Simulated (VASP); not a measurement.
**Geometry relaxation of Al (part 2 of 2)**

Al (slab, 9 atoms in the cell); Kohn-Sham DFT of a periodic cell, PBEsol, VASP PAW PBE potentials, recommended, no spin polarisation (VASP 6.6.1); cutoff 520 eV, 18×18×1 k-mesh, methfessel-paxton of 0.2 eV. 

Geometry of the input (Å; fractional positions):
```
2.8390  0.0000  0.0000
1.4195  2.4587  0.0000
0.0000  0.0000  33.5445
Al 0.3333  0.3333  0.2236
Al 0.6667  0.6667  0.2927
Al 0.0000  0.0000  0.3618
Al 0.3333  0.3333  0.4309
Al 0.6667  0.6667  0.5000
Al 0.0000  0.0000  0.5691
Al 0.3333  0.3333  0.6382
Al 0.6667  0.6667  0.7073
Al 0.0000  0.0000  0.7764
```

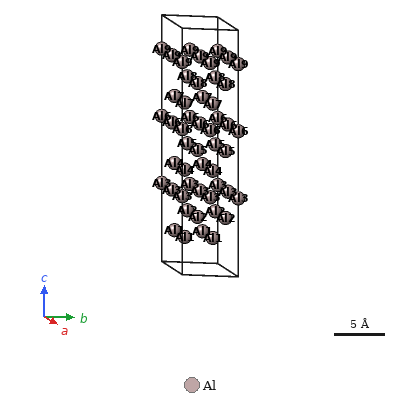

Figure 1. The geometry at step 2, counting from 0 (spheres-only view of the 2 × 2 repeat of the cell, with the vacuum cut short, seen slightly off an axis; atoms are numbered from 1 in the order of the input).

Parts of OUTCAR, continued
```
 -----------------------------------------------------------------------------------
      1.41952      0.81956      7.50000         0.000000     -0.000000     -0.062892
      2.83903      1.63912      9.81806        -0.000000     -0.000000      0.089550
      0.00000      0.00000     12.13612         0.000000      0.000000     -0.044567
      1.41952      0.81956     14.45418        -0.000000     -0.000000      0.019770
      2.83903      1.63912     16.77225         0.000000      0.000000      0.000000
      0.00000      0.00000     19.09031         0.000000      0.000000     -0.019770
      1.41952      0.81956     21.40837        -0.000000     -0.000000      0.044567
      2.83903      1.63912     23.72643         0.000000      0.000000     -0.089550
      0.00000      0.00000     26.04449        -0.000000      0.000000      0.062892
 -----------------------------------------------------------------------------------
    total drift:                               -0.000000     -0.000000      0.000000

  FREE ENERGIE OF THE ION-ELECTRON SYSTEM (eV)
  ---------------------------------------------------
  free  energy   TOTEN  =       -36.0031045460 eV

  energy  without entropy=      -36.0062894709  energy(sigma->0) =      -36.00416619

--------------------------------------- Ionic step        2  -------------------------------------------

 number of electron      27.0000000 magnetization

------------------------ aborting loop because EDIFF is reached ----------------------------------------

  FORCE on cell =-STRESS in cart. coord.  units (eV):
  Direction    XX          YY          ZZ          XY          YZ          ZX
  --------------------------------------------------------------------------------------
  -------------------------------------------------------------------------------------
  Total       -1.2158126     -1.2158126      0.1831621      0.0000000      0.0000000      0.0000000
  in kB       -8.3192522     -8.3192522      1.2532949      0.0000000      0.0000000      0.0000000
  external PRESSURE =      -5.1284032 kB  Pullay stress =       0.0000000 kB

 VOLUME and BASIS-vectors are now :
 -----------------------------------------------------------------------------
  energy-cutoff  :      520.00
  volume of cell :      234.15
      direct lattice vectors                 reciprocal lattice vectors
     2.839033726  0.000000000  0.000000000     0.352232519 -0.203361539  0.000000000
     1.419516863  2.458675329  0.000000000     0.000000000  0.406723079  0.000000000
     0.000000000  0.000000000 33.544490646     0.000000000  0.000000000  0.029811155

 POSITION                                       TOTAL-FORCE (eV/Angst)
 -----------------------------------------------------------------------------------
      1.41952      0.81956      7.49697         0.000000      0.000000     -0.041252
      2.83903      1.63912      9.82238        -0.000000     -0.000000      0.050275
      0.00000      0.00000     12.13397        -0.000000     -0.000000     -0.017914
      1.41952      0.81956     14.45514         0.000000      0.000000      0.009222
      2.83903      1.63912     16.77225         0.000000      0.000000     -0.000000
      0.00000      0.00000     19.08935        -0.000000     -0.000000     -0.009222
      1.41952      0.81956     21.41052         0.000000      0.000000      0.017914
      2.83903      1.63912     23.72211         0.000000      0.000000     -0.050275
      2.83903      0.00000     26.04752        -0.000000     -0.000000      0.041252
 -----------------------------------------------------------------------------------
    total drift:                               -0.000000     -0.000000      0.000000

  FREE ENERGIE OF THE ION-ELECTRON SYSTEM (eV)
  ---------------------------------------------------
  free  energy   TOTEN  =       -36.0041766978 eV

  energy  without entropy=      -36.0073201073  energy(sigma->0) =      -36.00522450

--------------------------------------- Ionic step        3  -------------------------------------------

 number of electron      27.0000000 magnetization

------------------------ aborting loop because EDIFF is reached ----------------------------------------

  FORCE on cell =-STRESS in cart. coord.  units (eV):
  Direction    XX          YY          ZZ          XY          YZ          ZX
  --------------------------------------------------------------------------------------
  -------------------------------------------------------------------------------------
  Total       -1.2252404     -1.2252404      0.0996468      0.0000000      0.0000000      0.0000000
  in kB       -8.3837623     -8.3837623      0.6818378      0.0000000      0.0000000      0.0000000
  external PRESSURE =      -5.3618956 kB  Pullay stress =       0.0000000 kB

 VOLUME and BASIS-vectors are now :
 -----------------------------------------------------------------------------
  energy-cutoff  :      520.00
  volume of cell :      234.15
      direct lattice vectors                 reciprocal lattice vectors
     2.839033726  0.000000000  0.000000000     0.352232519 -0.203361539  0.000000000
     1.419516863  2.458675329  0.000000000     0.000000000  0.406723079  0.000000000
     0.000000000  0.000000000 33.544490646     0.000000000  0.000000000  0.029811155

 POSITION                                       TOTAL-FORCE (eV/Angst)
 -----------------------------------------------------------------------------------
      1.41952      0.81956      7.49161        -0.000000      0.000000     -0.002576
      2.83903      1.63912      9.83000         0.000000      0.000000     -0.020744
      0.00000      0.00000     12.13018        -0.000000      0.000000      0.029889
      1.41952      0.81956     14.45682         0.000000      0.000000     -0.010237
      2.83903      1.63912     16.77225        -0.000000     -0.000000     -0.000000
      0.00000      0.00000     19.08767        -0.000000     -0.000000      0.010237
      1.41952      0.81956     21.41431         0.000000     -0.000000     -0.029889
      2.83903      1.63912     23.71449         0.000000     -0.000000      0.020744
      0.00000      0.00000     26.05288         0.000000      0.000000      0.002576
 -----------------------------------------------------------------------------------
    total drift:                               -0.000000     -0.000000      0.000000

  FREE ENERGIE OF THE ION-ELECTRON SYSTEM (eV)
  ---------------------------------------------------
  free  energy   TOTEN  =       -36.0045737582 eV

  energy  without entropy=      -36.0075386786  energy(sigma->0) =      -36.00556207

--------------------------------------- Ionic step        4  -------------------------------------------

 number of electron      27.0000000 magnetization

 Free energy of the ion-electron system (eV)
  ---------------------------------------------------
  ext. energy  EPLUGINS =         0.00000000
  ---------------------------------------------------
  free energy    TOTEN  =       -36.00465469 eV

  energy without entropy =      -36.00768027  energy(sigma->0) =      -36.00566322

 E-fermi :   3.5348     XC(G=0):  -6.9742

 val. band max:        3.5281541199   @ k =  -0.4444   0.2222   0.0000
 cond. band min:       3.5527900670   @ k =   0.5000   0.1667   0.0000
 fundamental gap:      0.0246359471
 Fermi energy:         3.5347885977

 k-point     1 :       0.0000    0.0000    0.0000
  band No.  band energies     occupation
      1      -7.6186      2.00000
      2      -7.3864      2.00000
      3      -6.9937      2.00000
      4      -6.4388      2.00000
      5      -5.7635      2.00000
      6      -4.9615      2.00000
      7      -3.9956      2.00000
      8      -2.8974      2.00000
      9      -1.6413      2.00000
     10      -0.4914      2.00000
     11       0.9928      2.00000
     12       2.4858      2.00000
     13       4.0044     -0.00444
     14       5.4706     -0.00000
     15       6.6989     -0.00000
     16       7.5768      0.00000
     17       7.7655      0.00000
     18       9.1529      0.00000

 k-point     2 :       0.0556   -0.0000    0.0000
  band No.  band energies     occupation
      1      -7.5431      2.00000
      2      -7.3110      2.00000
      3      -6.9185      2.00000
      4      -6.3639      2.00000
      5      -5.6888      2.00000
      6      -4.8872      2.00000
      7      -3.9218      2.00000
      8      -2.8240      2.00000
      9      -1.5677      2.00000
     10      -0.4208      2.00000
     11       1.0635      2.00000
     12       2.5557      2.00000
     13       4.0731     -0.00094
     14       5.5385     -0.00000
     15       6.7684     -0.00000
     16       7.6479      0.00000
     17       7.8377      0.00000
     18       9.2182      0.00000

 k-point     3 :       0.1111   -0.0000    0.0000
  band No.  band energies     occupation
      1      -7.3169      2.00000
      2      -7.0851      2.00000
      3      -6.6932      2.00000
      4      -6.1393      2.00000
      5      -5.4652      2.00000
      6      -4.6647      2.00000
      7      -3.7006      2.00000
      8      -2.6040      2.00000
      9      -1.3475      2.00000
     10      -0.2094      2.00000
     11       1.2751      2.00000
     12       2.7642      2.00000
     13       4.2774     -0.00000
     14       5.7387     -0.00000
     15       6.9726     -0.00000
     16       7.8567      0.00000
     17       8.0510      0.00000
     18       9.3937      0.00000

 k-point     4 :       0.1667   -0.0000    0.0000
  band No.  band energies     occupation
      1      -6.9406      2.00000
      2      -6.7094      2.00000
      3      -6.3184      2.00000
      4      -5.7658      2.00000
      5      -5.0933      2.00000
      6      -4.2947      2.00000
      7      -3.3328      2.00000
      8      -2.2386      2.00000
      9      -0.9823      2.00000
     10       0.1424      2.00000
     11       1.6255      2.00000
     12       3.1071      2.00997
     13       4.6085     -0.00000
     14       6.0514     -0.00000
     15       7.2723     -0.00000
     16       8.1257      0.00000
     17       8.3698      0.00000
     18       8.7771      0.00000

 k-point     5 :       0.2222   -0.0000    0.0000
  band No.  band energies     occupation
      1      -6.4155      2.00000
      2      -6.1852      2.00000
      3      -5.7955      2.00000
      4      -5.2447      2.00000
      5      -4.5745      2.00000
      6      -3.7787      2.00000
      7      -2.8201      2.00000
      8      -1.7296      2.00000
      9      -0.4752      2.00000
     10       0.6332      2.00000
     11       2.1085      2.00000
     12       3.5685      0.71884
     13       5.0119     -0.00000
     14       6.2012     -0.00000
     15       6.8196     -0.00000
     16       6.9965     -0.00000
     17       7.2450     -0.00000
     18       7.6581      0.00000

 [... the levels of 18 k-points are left out ...]

 k-point    24 :       0.5000    0.1111    0.0000
  band No.  band energies     occupation
      1      -2.6507      2.00000
      2      -2.4271      2.00000
      3      -2.0489      2.00000
      4      -1.5155      2.00000
      5      -0.8731      2.00000
      6      -0.1715      2.00000
      7      -0.0104      2.00000
      8       0.1646      2.00000
      9       0.5044      2.00000
     10       0.7393      2.00000
     11       1.0192      2.00000
     12       1.6427      2.00000
     13       2.2009      2.00000
     14       2.6643      2.00000
     15       3.3160      2.06464
     16       3.5143      1.17233
     17       4.2615     -0.00000
     18       4.5193     -0.00000

 [... further k-points ...]

------------------------ aborting loop because EDIFF is reached ----------------------------------------

  FORCE on cell =-STRESS in cart. coord.  units (eV):
  Direction    XX          YY          ZZ          XY          YZ          ZX
  --------------------------------------------------------------------------------------
  -------------------------------------------------------------------------------------
  Total       -1.2232207     -1.2232207      0.1227483      0.0000000      0.0000000      0.0000000
  in kB       -8.3699424     -8.3699424      0.8399105      0.0000000      0.0000000      0.0000000
  external PRESSURE =      -5.2999915 kB  Pullay stress =       0.0000000 kB

 VOLUME and BASIS-vectors are now :
 -----------------------------------------------------------------------------
  energy-cutoff  :      520.00
  volume of cell :      234.15
      direct lattice vectors                 reciprocal lattice vectors
     2.839033726  0.000000000  0.000000000     0.352232519 -0.203361539  0.000000000
     1.419516863  2.458675329  0.000000000     0.000000000  0.406723079  0.000000000
     0.000000000  0.000000000 33.544490646     0.000000000  0.000000000  0.029811155

 POSITION                                       TOTAL-FORCE (eV/Angst)
 -----------------------------------------------------------------------------------
      1.41952      0.81956      7.49314         0.000000     -0.000000     -0.013269
      2.83903      1.63912      9.82783         0.000000      0.000000     -0.000906
      0.00000      0.00000     12.13126        -0.000000     -0.000000      0.016545
      1.41952      0.81956     14.45634         0.000000      0.000000     -0.005021
      2.83903      1.63912     16.77225        -0.000000      0.000000     -0.000000
      0.00000      0.00000     19.08815        -0.000000     -0.000000      0.005021
      1.41952      0.81956     21.41323        -0.000000      0.000000     -0.016545
      2.83903      1.63912     23.71666        -0.000000     -0.000000      0.000906
      0.00000      0.00000     26.05135        -0.000000      0.000000      0.013269
 -----------------------------------------------------------------------------------
    total drift:                               -0.000000     -0.000000      0.000000

  FREE ENERGIE OF THE ION-ELECTRON SYSTEM (eV)
  ---------------------------------------------------
  free  energy   TOTEN  =       -36.0046546909 eV

  energy  without entropy=      -36.0076802729  energy(sigma->0) =      -36.00566322

 reached required accuracy - stopping structural energy minimisation
```

CONTCAR
```
Al
   1.00000000000000
     2.8390337264999999    0.0000000000000000    0.0000000000000000
     1.4195168631999999    2.4586753293000001    0.0000000000000000
     0.0000000000000000    0.0000000000000000   33.5444906463999999
  Al
     9
Direct
     0.3333333332999970    0.3333333332999970    0.2233791964505162
     0.6666666667000030    0.6666666667000030    0.2929788745185560
     0.0000000000000000    0.0000000000000000    0.3616469413037271
     0.3333333332999970    0.3333333332999970    0.4309601897154020
     0.6666666667000030    0.6666666667000030    0.5000000000000000
     0.0000000000000000    0.0000000000000000    0.5690398102845982
     0.3333333332999970    0.3333333332999970    0.6383530586962728
     0.6666666667000030    0.6666666667000030    0.7070211254814441
     0.0000000000000000    0.0000000000000000    0.7766208035494839

  0.00000000E+00  0.00000000E+00  0.00000000E+00
  0.00000000E+00  0.00000000E+00  0.00000000E+00
  0.00000000E+00  0.00000000E+00  0.00000000E+00
  0.00000000E+00  0.00000000E+00  0.00000000E+00
  0.00000000E+00  0.00000000E+00  0.00000000E+00
  0.00000000E+00  0.00000000E+00  0.00000000E+00
  0.00000000E+00  0.00000000E+00  0.00000000E+00
  0.00000000E+00  0.00000000E+00  0.00000000E+00
  0.00000000E+00  0.00000000E+00  0.00000000E+00
```

Trajectory as extended XYZ (Å, eV, eV/Å), 4 frames, from step=0 to step=3
```
9
Lattice="2.8390 0.0000 0.0000 1.4195 2.4587 0.0000 0.0000 0.0000 33.5445" Properties=species:S:1:pos:R:3:forces:R:3 step=0 energy=-36.00310
Al    1.4195    0.8196    7.5000    0.0000   0.0000  -0.0629
Al    2.8390    1.6391    9.8181    0.0000   0.0000   0.0895
Al    0.0000    0.0000   12.1361    0.0000   0.0000  -0.0446
Al    1.4195    0.8196   14.4542    0.0000   0.0000   0.0198
Al    2.8390    1.6391   16.7722    0.0000   0.0000   0.0000
Al    0.0000    0.0000   19.0903    0.0000   0.0000  -0.0198
Al    1.4195    0.8196   21.4084    0.0000   0.0000   0.0446
Al    2.8390    1.6391   23.7264    0.0000   0.0000  -0.0895
Al    0.0000    0.0000   26.0445    0.0000   0.0000   0.0629
9
Lattice="2.8390 0.0000 0.0000 1.4195 2.4587 0.0000 0.0000 0.0000 33.5445" Properties=species:S:1:pos:R:3:forces:R:3 step=1 energy=-36.00418
Al    1.4195    0.8196    7.4970    0.0000   0.0000  -0.0413
Al    2.8390    1.6391    9.8224    0.0000   0.0000   0.0503
Al    0.0000    0.0000   12.1340    0.0000   0.0000  -0.0179
Al    1.4195    0.8196   14.4551    0.0000   0.0000   0.0092
Al    2.8390    1.6391   16.7722    0.0000   0.0000   0.0000
Al    0.0000    0.0000   19.0894    0.0000   0.0000  -0.0092
Al    1.4195    0.8196   21.4105    0.0000   0.0000   0.0179
Al    2.8390    1.6391   23.7221    0.0000   0.0000  -0.0503
Al    2.8390    0.0000   26.0475    0.0000   0.0000   0.0413
9
Lattice="2.8390 0.0000 0.0000 1.4195 2.4587 0.0000 0.0000 0.0000 33.5445" Properties=species:S:1:pos:R:3:forces:R:3 step=2 energy=-36.00457
Al    1.4195    0.8196    7.4916    0.0000   0.0000  -0.0026
Al    2.8390    1.6391    9.8300    0.0000   0.0000  -0.0207
Al    0.0000    0.0000   12.1302    0.0000   0.0000   0.0299
Al    1.4195    0.8196   14.4568    0.0000   0.0000  -0.0102
Al    2.8390    1.6391   16.7722    0.0000   0.0000   0.0000
Al    0.0000    0.0000   19.0877    0.0000   0.0000   0.0102
Al    1.4195    0.8196   21.4143    0.0000   0.0000  -0.0299
Al    2.8390    1.6391   23.7145    0.0000   0.0000   0.0207
Al    0.0000    0.0000   26.0529    0.0000   0.0000   0.0026
9
Lattice="2.8390 0.0000 0.0000 1.4195 2.4587 0.0000 0.0000 0.0000 33.5445" Properties=species:S:1:pos:R:3:forces:R:3 step=3 energy=-36.00465
Al    1.4195    0.8196    7.4931    0.0000   0.0000  -0.0133
Al    2.8390    1.6391    9.8278    0.0000   0.0000  -0.0009
Al    0.0000    0.0000   12.1313    0.0000   0.0000   0.0165
Al    1.4195    0.8196   14.4563    0.0000   0.0000  -0.0050
Al    2.8390    1.6391   16.7722    0.0000   0.0000   0.0000
Al    0.0000    0.0000   19.0882    0.0000   0.0000   0.0050
Al    1.4195    0.8196   21.4132    0.0000   0.0000  -0.0165
Al    2.8390    1.6391   23.7167    0.0000   0.0000   0.0009
Al    0.0000    0.0000   26.0513    0.0000   0.0000   0.0133
```

Results in brief

```tsv
quantity	value
outcome	converged
electrons treated	27
free energy	−36.0047 eV
Fermi energy	3.535 eV
gap on the k-point mesh	none (metallic)
final volume	234.15 Å³
largest force (length of the vector) at the end	0.017 eV/Å
hardware	8 threads of Intel Xeon (Sapphire Rapids), 176 GiB of memory available, shared host
wall time	1.7 min (CPU time 13 min)
peak memory	0.45 GiB
```

A second look at the settings:

The output of the VASP run above holds a warning:

```
Your highest band is occupied at some k-points! Unless you are
performing a calculation for an insulator or semiconductor, without
unoccupied bands, you have included TOO FEW BANDS!! Please increase
the parameter NBANDS in file INCAR to ensure that the highest band
is unoccupied at all k-points. It is always recommended to include
a few unoccupied bands to accelerate the convergence of
molecular-dynamics runs (even for insulators or semiconductors),
since the presence of unoccupied bands improves wavefunction
prediction and helps to suppress 'band-crossings'.
```

With 18 bands the highest one wasn't always empty. A run without an empty band can't tell whether further states should be occupied, and if they should, its results are off.

The run was repeated with this line in the INCAR, all else as before:

```
NBANDS = 26
```

The warning no longer appears.

|  | first run | second run |
| --- | --- | --- |
| energy per atom, σ → 0 (eV) | -4.0006 | -4.0006 |

Here the values hardly move, which could only be known by checking.

Both runs used VASP 6.6.1, the later one in a build with local bug fixes. The second took 19 min on one core of an Intel Xeon Platinum 8375C, on a shared host.

Launch command:

```sh
cat potpaw_PBE.64/Al/POTCAR > POTCAR
mpirun -np 8 vasp_std > vasp.out
```
